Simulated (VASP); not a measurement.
Run report: ZrB2, geometry relaxation (part 3 of 3)

The same run, continued: ZrB2 (P6/mmm, 3 atoms in the cell); Kohn-Sham DFT of a periodic cell, PBE, VASP PAW PBE potentials, recommended, no spin polarisation (VASP 6.6.1); cutoff 250 eV, 15×15×12 k-mesh, Gaussian smearing of 0.1 eV. The structure derives from an entry of the Crystallography Open Database.

Geometry of the input (Å; fractional positions):
```
3.1700  0.0000  0.0000
-1.5850  2.7453  0.0000
0.0000  0.0000  3.5330
Zr 0.0000  0.0000  0.0000
B  0.3333  0.6667  0.5000
B  0.6667  0.3333  0.5000
```

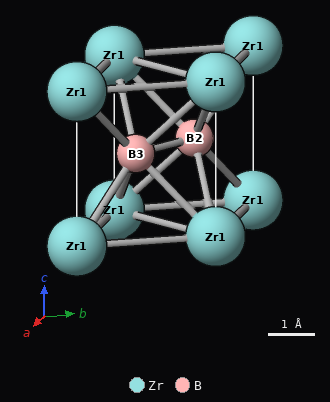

**Figure 1.** The geometry at step 4, counting from 0 (ball-and-stick view of the cell of the calculation, seen slightly off an axis; atoms are numbered from 1 in the order of the input).

Parts of OUTCAR, continued:
```
  FORCE on cell =-STRESS in cart. coord.  units (eV):
  Direction    XX          YY          ZZ          XY          YZ          ZX
  --------------------------------------------------------------------------------------
  -------------------------------------------------------------------------------------
  Total        0.0116455      0.0116455      0.0084135      0.0000000     -0.0000000      0.0000000
  in kB        0.6135120      0.6135120      0.4432437      0.0000000     -0.0000000      0.0000000
  external PRESSURE =       0.5567559 kB  Pullay stress =       0.0000000 kB

 VOLUME and BASIS-vectors are now :
 -----------------------------------------------------------------------------
  energy-cutoff  :      250.00
  volume of cell :       30.41
      direct lattice vectors                 reciprocal lattice vectors
     3.156172721  0.000000000 -0.000000000     0.316839441  0.182927336 -0.000000000
    -1.578086360  2.733325755 -0.000000000    -0.000000000  0.365854673  0.000000000
     0.000000000 -0.000000000  3.525264527     0.000000000  0.000000000  0.283666656

 POSITION                                       TOTAL-FORCE (eV/Angst)
 -----------------------------------------------------------------------------------
     -1.57809      2.73333      3.52526         0.000000     -0.000000     -0.000000
     -0.00000      1.82222      1.76263         0.000000      0.000000      0.000000
      1.57809      0.91111      1.76263        -0.000000     -0.000000     -0.000000
 -----------------------------------------------------------------------------------
    total drift:                               -0.000000      0.000000      0.000000

  FREE ENERGIE OF THE ION-ELECTRON SYSTEM (eV)
  ---------------------------------------------------
  free  energy   TOTEN  =       -24.8593447693 eV

  energy  without entropy=      -24.8582582519  energy(sigma->0) =      -24.85880151

--------------------------------------- Ionic step        6  -------------------------------------------

 number of electron      18.0000000 magnetization

------------------------ aborting loop because EDIFF is reached ----------------------------------------

  FORCE on cell =-STRESS in cart. coord.  units (eV):
  Direction    XX          YY          ZZ          XY          YZ          ZX
  --------------------------------------------------------------------------------------
  -------------------------------------------------------------------------------------
  Total        0.0116656      0.0116656      0.0082064      0.0000000     -0.0000000      0.0000000
  in kB        0.6145717      0.6145717      0.4323358      0.0000000     -0.0000000      0.0000000
  external PRESSURE =       0.5538264 kB  Pullay stress =       0.0000000 kB

 VOLUME and BASIS-vectors are now :
 -----------------------------------------------------------------------------
  energy-cutoff  :      250.00
  volume of cell :       30.41
      direct lattice vectors                 reciprocal lattice vectors
     3.156179921  0.000000000 -0.000000000     0.316838718  0.182926919 -0.000000000
    -1.578089961  2.733331991 -0.000000000    -0.000000000  0.365853838  0.000000000
     0.000000000 -0.000000000  3.525243604     0.000000000  0.000000000  0.283668340

 POSITION                                       TOTAL-FORCE (eV/Angst)
 -----------------------------------------------------------------------------------
      0.00000      0.00000     -0.00000        -0.000000     -0.000000      0.000000
     -0.00000      1.82222      1.76262         0.000000      0.000000     -0.000000
      1.57809      0.91111      1.76262        -0.000000      0.000000      0.000000
 -----------------------------------------------------------------------------------
    total drift:                               -0.000000      0.000000      0.000000

  FREE ENERGIE OF THE ION-ELECTRON SYSTEM (eV)
  ---------------------------------------------------
  free  energy   TOTEN  =       -24.8593447624 eV

  energy  without entropy=      -24.8582582239  energy(sigma->0) =      -24.85880149

--------------------------------------- Ionic step        7  -------------------------------------------

 number of electron      18.0000001 magnetization

------------------------ aborting loop because EDIFF is reached ----------------------------------------

  FORCE on cell =-STRESS in cart. coord.  units (eV):
  Direction    XX          YY          ZZ          XY          YZ          ZX
  --------------------------------------------------------------------------------------
  -------------------------------------------------------------------------------------
  Total       -0.0122064     -0.0122064     -0.0093879      0.0000000      0.0000000      0.0000000
  in kB       -0.6427758     -0.6427758     -0.4943562      0.0000000      0.0000000      0.0000000
  external PRESSURE =      -0.5933026 kB  Pullay stress =       0.0000000 kB

 VOLUME and BASIS-vectors are now :
 -----------------------------------------------------------------------------
  energy-cutoff  :      250.00
  volume of cell :       30.43
      direct lattice vectors                 reciprocal lattice vectors
     3.156703786  0.000000000 -0.000000000     0.316786138  0.182896562  0.000000000
    -1.578351893  2.733785671 -0.000000000    -0.000000000  0.365793124  0.000000000
     0.000000000 -0.000000000  3.525651969     0.000000000  0.000000000  0.283635483

 POSITION                                       TOTAL-FORCE (eV/Angst)
 -----------------------------------------------------------------------------------
     -1.57835      2.73379     -0.00000        -0.000000     -0.000000     -0.000000
     -0.00000      1.82252      1.76283         0.000000      0.000000     -0.000000
      1.57835      0.91126      1.76283        -0.000000     -0.000000      0.000000
 -----------------------------------------------------------------------------------
    total drift:                               -0.000000      0.000000     -0.000000

  FREE ENERGIE OF THE ION-ELECTRON SYSTEM (eV)
  ---------------------------------------------------
  free  energy   TOTEN  =       -24.8593443140 eV

  energy  without entropy=      -24.8582572656  energy(sigma->0) =      -24.85880079

--------------------------------------- Ionic step        8  -------------------------------------------

 number of electron      18.0000000 magnetization

 Free energy of the ion-electron system (eV)
  ---------------------------------------------------
  ext. energy  EPLUGINS =         0.00000000
  ---------------------------------------------------
  free energy    TOTEN  =       -24.85934573 eV

  energy without entropy =      -24.85825897  energy(sigma->0) =      -24.85880235

 E-fermi :  10.6556     XC(G=0): -12.4956

 val. band max:       10.6463881744   @ k =   0.4000   0.1333   0.0000
 cond. band min:      10.6776875104   @ k =   0.1333   0.1333   0.2500
 fundamental gap:      0.0312993359
 Fermi energy:        10.6556119032

 k-point     1 :       0.0000    0.0000    0.0000
  band No.  band energies     occupation
      1     -37.9046      2.00000
      2     -16.1290      2.00000
      3     -15.5496      2.00000
      4     -15.5496      2.00000
      5      -2.1315      2.00000
      6       8.0344      2.00000
      7       8.0344      2.00000
      8       8.0534      2.00000
      9       8.3240      2.00000
     10      14.1105      0.00000
     11      14.1105      0.00000
     12      14.8889      0.00000
     13      14.8889      0.00000

 k-point     2 :       0.0667    0.0000    0.0000
  band No.  band energies     occupation
      1     -37.8994      2.00000
      2     -16.1212      2.00000
      3     -15.5954      2.00000
      4     -15.5595      2.00000
      5      -2.0412      2.00000
      6       7.7709      2.00000
      7       8.0407      2.00000
      8       8.1419      2.00000
      9       8.2133      2.00000
     10      14.0526      0.00000
     11      14.2610      0.00000
     12      14.2949      0.00000
     13      14.5011      0.00000

 k-point     3 :       0.1333    0.0000    0.0000
  band No.  band energies     occupation
      1     -37.8845      2.00000
      2     -16.0991      2.00000
      3     -15.7225      2.00000
      4     -15.5872      2.00000
      5      -1.7773      2.00000
      6       7.0812      2.00000
      7       7.9495      2.00000
      8       8.0384      2.00000
      9       8.3677      2.00000
     10      13.4540      0.00000
     11      13.8948      0.00000
     12      14.1145      0.00000
     13      14.5747      0.00000

 k-point     4 :       0.2000   -0.0000    0.0000
  band No.  band energies     occupation
      1     -37.8626      2.00000
      2     -16.0663      2.00000
      3     -15.9049      2.00000
      4     -15.6276      2.00000
      5      -1.3583      2.00000
      6       6.1865      2.00000
      7       7.6168      2.00000
      8       7.9952      2.00000
      9       8.5930      2.00000
     10      12.8996      0.00000
     11      13.6765      0.00000
     12      14.0331      0.00000
     13      14.6358      0.00000

 k-point     5 :       0.2667    0.0000    0.0000
  band No.  band energies     occupation
      1     -37.8374      2.00000
      2     -16.1079      2.00000
      3     -16.0283      2.00000
      4     -15.6737      2.00000
      5      -0.8073      2.00000
      6       5.2219      2.00000
      7       7.2910      2.00000
      8       7.9000      2.00000
      9       8.6140      2.00000
     10      12.9193      0.00000
     11      13.4437      0.00000
     12      14.2111      0.00000
     13      14.2685      0.00000

 [... the levels of 18 k-points are left out ...]

 k-point    24 :       0.4000    0.2000    0.0000
  band No.  band energies     occupation
      1     -37.7735      2.00000
      2     -16.4121      2.00000
      3     -15.9944      2.00000
      4     -15.9308      2.00000
      5       2.2780      2.00000
      6       2.3789      2.00000
      7       5.1109      2.00000
      8       7.2425      2.00000
      9       9.6402      2.00000
     10      10.4246      1.99891
     11      13.4315      0.00000
     12      14.8738      0.00000
     13      17.1066      0.00000

 [... further k-points ...]

------------------------ aborting loop because EDIFF is reached ----------------------------------------

  FORCE on cell =-STRESS in cart. coord.  units (eV):
  Direction    XX          YY          ZZ          XY          YZ          ZX
  --------------------------------------------------------------------------------------
  -------------------------------------------------------------------------------------
  Total       -0.0003604     -0.0003604     -0.0004426      0.0000000      0.0000000      0.0000000
  in kB       -0.0189852     -0.0189852     -0.0233103      0.0000000      0.0000000      0.0000000
  external PRESSURE =      -0.0204269 kB  Pullay stress =       0.0000000 kB

 VOLUME and BASIS-vectors are now :
 -----------------------------------------------------------------------------
  energy-cutoff  :      250.00
  volume of cell :       30.42
      direct lattice vectors                 reciprocal lattice vectors
     3.156433535  0.000000000 -0.000000000     0.316813261  0.182912221 -0.000000000
    -1.578216768  2.733551627 -0.000000000    -0.000000000  0.365824442  0.000000000
     0.000000000 -0.000000000  3.525441302     0.000000000  0.000000000  0.283652432

 POSITION                                       TOTAL-FORCE (eV/Angst)
 -----------------------------------------------------------------------------------
      0.00000      0.00000      0.00000        -0.000000     -0.000000      0.000000
     -0.00000      1.82237      1.76272         0.000000     -0.000000     -0.000000
      1.57822      0.91118      1.76272         0.000000      0.000000      0.000000
 -----------------------------------------------------------------------------------
    total drift:                               -0.000000      0.000000     -0.000000

  FREE ENERGIE OF THE ION-ELECTRON SYSTEM (eV)
  ---------------------------------------------------
  free  energy   TOTEN  =       -24.8593457281 eV

  energy  without entropy=      -24.8582589706  energy(sigma->0) =      -24.85880235

 reached required accuracy - stopping structural energy minimisation
```

CONTCAR:
```
ZrB2
   1.00000000000000
     3.1564335354178206    0.0000000000000000   -0.0000000000000000
    -1.5782167677089103    2.7335516270322477   -0.0000000000000000
     0.0000000000000000   -0.0000000000000000    3.5254413024095457
  Zr              B
     1     2
Direct
     0.0000000000000000    0.0000000000000000    0.0000000000000000
     0.3333333300000021    0.6666666699999979    0.5000000000000000
     0.6666666699999979    0.3333333300000021    0.5000000000000000

  0.00000000E+00  0.00000000E+00  0.00000000E+00
  0.00000000E+00  0.00000000E+00  0.00000000E+00
  0.00000000E+00  0.00000000E+00  0.00000000E+00
```

Trajectory as extended XYZ (Å, eV, eV/Å), 8 frames, from step=0 to step=7:
```
3
Lattice="3.1700 0.0000 0.0000 -1.5850 2.7453 0.0000 0.0000 0.0000 3.5330" Properties=species:S:1:pos:R:3:forces:R:3 step=0 energy=-24.85630
Zr    0.0000    0.0000    0.0000    0.0000   0.0000   0.0000
B     0.0000    1.8302    1.7665    0.0000   0.0000   0.0000
B     1.5850    0.9151    1.7665    0.0000   0.0000   0.0000
3
Lattice="3.1392 0.0000 -0.0000 -1.5696 2.7186 0.0000 0.0000 -0.0000 3.5100" Properties=species:S:1:pos:R:3:forces:R:3 step=1 energy=-24.85335
Zr    0.0000    0.0000    0.0000    0.0000   0.0000   0.0000
B     0.0000    1.8124    1.7550    0.0000   0.0000   0.0000
B     1.5696    0.9062    1.7550    0.0000   0.0000   0.0000
3
Lattice="3.1571 0.0000 -0.0000 -1.5786 2.7342 0.0000 0.0000 -0.0000 3.5234" Properties=species:S:1:pos:R:3:forces:R:3 step=2 energy=-24.85933
Zr    0.0000    0.0000    0.0000    0.0000   0.0000   0.0000
B     0.0000    1.8228    1.7617    0.0000   0.0000   0.0000
B     1.5786    0.9114    1.7617    0.0000   0.0000   0.0000
3
Lattice="3.1569 0.0000 -0.0000 -1.5784 2.7339 0.0000 0.0000 -0.0000 3.5232" Properties=species:S:1:pos:R:3:forces:R:3 step=3 energy=-24.85933
Zr    0.0000    0.0000    0.0000    0.0000   0.0000   0.0000
B     0.0000    1.8226    1.7616    0.0000   0.0000   0.0000
B     1.5784    0.9113    1.7616    0.0000   0.0000   0.0000
3
Lattice="3.1562 0.0000 -0.0000 -1.5781 2.7333 -0.0000 0.0000 -0.0000 3.5253" Properties=species:S:1:pos:R:3:forces:R:3 step=4 energy=-24.85934
Zr   -1.5781    2.7333    3.5253    0.0000   0.0000   0.0000
B     0.0000    1.8222    1.7626    0.0000   0.0000   0.0000
B     1.5781    0.9111    1.7626    0.0000   0.0000   0.0000
3
Lattice="3.1562 0.0000 -0.0000 -1.5781 2.7333 -0.0000 0.0000 -0.0000 3.5252" Properties=species:S:1:pos:R:3:forces:R:3 step=5 energy=-24.85934
Zr    0.0000    0.0000    0.0000    0.0000   0.0000   0.0000
B     0.0000    1.8222    1.7626    0.0000   0.0000   0.0000
B     1.5781    0.9111    1.7626    0.0000   0.0000   0.0000
3
Lattice="3.1567 0.0000 -0.0000 -1.5784 2.7338 -0.0000 0.0000 -0.0000 3.5257" Properties=species:S:1:pos:R:3:forces:R:3 step=6 energy=-24.85934
Zr   -1.5784    2.7338    0.0000    0.0000   0.0000   0.0000
B     0.0000    1.8225    1.7628    0.0000   0.0000   0.0000
B     1.5784    0.9113    1.7628    0.0000   0.0000   0.0000
3
Lattice="3.1564 0.0000 -0.0000 -1.5782 2.7336 -0.0000 0.0000 -0.0000 3.5254" Properties=species:S:1:pos:R:3:forces:R:3 step=7 energy=-24.85935
Zr    0.0000    0.0000    0.0000    0.0000   0.0000   0.0000
B     0.0000    1.8224    1.7627    0.0000   0.0000   0.0000
B     1.5782    0.9112    1.7627    0.0000   0.0000   0.0000
```

Key numbers:

| quantity | value |
| --- | --- |
| outcome | converged |
| space group (tolerance 0.01 Å) | P6/mmm (191) |
| electrons treated | 18 |
| free energy | −24.8593 eV |
| gap on the k-point mesh | none (metallic) |
| pressure | 0.00 GPa |
| final volume | 30.42 Å³ |
| largest force (length of the vector) at the end | under 0.001 eV/Å |
| final cell | a = 3.156 Å, b = 3.156 Å, c = 3.525 Å, α = 90.00°, β = 90.00°, γ = 120.00° |
| hardware | 1 thread of AMD EPYC (Zen 3), 1656 GiB of memory available, shared host |
| wall time | 73 s |
| peak memory | 0.11 GiB |

A closer look at the VASP input:

A setting needs another look in the VASP run above. ENCUT = 250 eV lies below the default cutoff (ENMAX) of the B potential. An incomplete basis shows most in the stress, where it acts as a false pressure (Pulay stress), and so also in a relaxed cell. The usual choice for stresses is about 1.3 times the largest ENMAX.

The run was repeated with this line in the INCAR, all else as before:

```
ENCUT = 420
```

|  | first run | second run |
| --- | --- | --- |
| relaxed volume per atom (Å³) | 10.14 | 10.29 |
| relaxed length of the first cell vector (Å) | 3.156 | 3.171 |
| relaxed length of the third cell vector (Å) | 3.525 | 3.544 |

With the change the relaxed volume per atom grows by 0.15 Å³ (1.5 %). As far as this setting goes, the second run's values are the better ones. The other settings and the input cell are as before, and weren't tested.

Both runs used VASP 6.6.1, the later one in a build with local bug fixes that don't change this comparison. The second took 60 s on one core of an Intel Xeon 6975P-C, on a shared host.

The run was launched with:

```sh
cat potpaw_PBE.64/Zr_sv/POTCAR potpaw_PBE.64/B/POTCAR > POTCAR
mpirun -np 1 vasp_std > vasp.out
```
